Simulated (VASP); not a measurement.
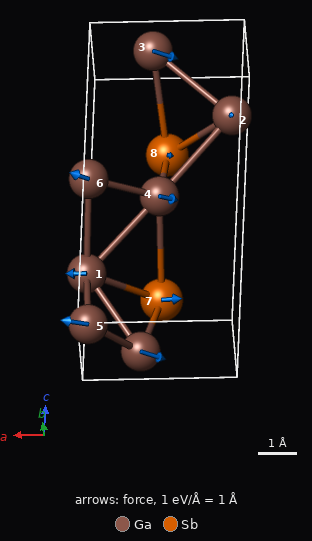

Starting geometry of crystalline Ga3Sb (a generated structure, set up in P1) with the computed forces as blue arrows. A ball-and-stick model of the cell of the calculation, seen from a free direction.

The run lets cell and atoms move.

Level of theory: VASP, Kohn-Sham DFT of a periodic cell, PBE, VASP PAW PBE potentials, recommended.

The input:
```
SYSTEM = Ga3Sb
ALGO = Fast
EDIFF = 1E-5
EDIFFG = -0.03
ENCUT = 520
GGA = PE
IBRION = 2
ISIF = 3
ISMEAR = 0
ISYM = 0
KPAR = 4
LASPH = .TRUE.
LCHARG = .FALSE.
LREAL = Auto
LWAVE = .FALSE.
NELM = 80
NSW = 110
PREC = Normal
SIGMA = 0.15
```

Command:
```bash
cat potpaw_PBE.64/Ga_d/POTCAR potpaw_PBE.64/Sb/POTCAR > POTCAR
mpirun -np 4 vasp_std > vasp.out
```

Q: Is this structure relaxed? If not, where do the atoms go?

A: It isn't relaxed: the largest force vector, on Ga5, is 0.85 eV/Å. The final displacements follow the starting forces only in part (cosine between the two patterns 0.72). Ga5 moves most relative to the cell: 0.26 Å roughly along +a. Largest moves by element: Ga 0.26 Å, Sb 0.16 Å. Cell: a 4.133 → 4.171 Å (+0.9 %), b 5.053 → 5.077 Å (+0.5 %), c 8.437 → 8.369 Å (−0.8 %), α 90.5° → 90.0°, β 92.2° → 92.4°, γ 92.2° → 91.0°. Volume +0.6 %. Some distances before and after: Ga1–Ga3 3.483 → 3.080 Å, Ga5–Sb8 3.409 → 3.073 Å, Ga3–Ga5 2.574 → 2.901 Å, Ga1–Sb7 3.223 → 2.955 Å. Among the angles between lasting bonds that change: Ga1–Ga3–Ga2 164.3° → 175.4°, Sb7–Ga5–Sb8 99.1° → 88.1°, Ga3–Ga1–Sb7 69.1° → 59.8°. The space group stays P1 (No. 1). After 43 geometry steps the energy has fallen by 46.1 meV per atom. The largest force component goes from 0.73 to 0.021 eV/Å. The pressure goes from 1.55 to 0.12 GPa.

The PBE cell relaxation behind this (8 atoms in its input) took 14 min of wall time on 4 MPI ranks of Intel Xeon Platinum 8488C (Sapphire Rapids). The host was shared with other jobs.

Follow-up:

There is a warning in the output of the VASP run above:

```
You have a (more or less) 'small supercell' and for smaller cells
it is recommended to use the reciprocal-space projection scheme!
The real-space optimization is not efficient for small cells and it
is also less accurate ...
Therefore, set LREAL=.FALSE. in the INCAR file.
```

LREAL = Auto evaluates the projectors on a real-space grid. That approximation is meant to save time in large cells, and LREAL = .FALSE. avoids its error.

So the calculation was run again with this line in the INCAR, and nothing else changed:

```
LREAL = .FALSE.
```

The warning no longer appears.

|  | first run | second run |
| --- | --- | --- |
| relaxed length of the first cell vector (Å) | 4.171 | 4.168 |
| relaxed length of the second cell vector (Å) | 5.077 | 5.095 |
| relaxed length of the third cell vector (Å) | 8.369 | 8.352 |

Here the values hardly move, which could only be known by checking.

Both runs used VASP 6.6.1, the later one in a build with local bug fixes. The second took 49 min on one core of an Intel Xeon 6975P-C, on a shared host.
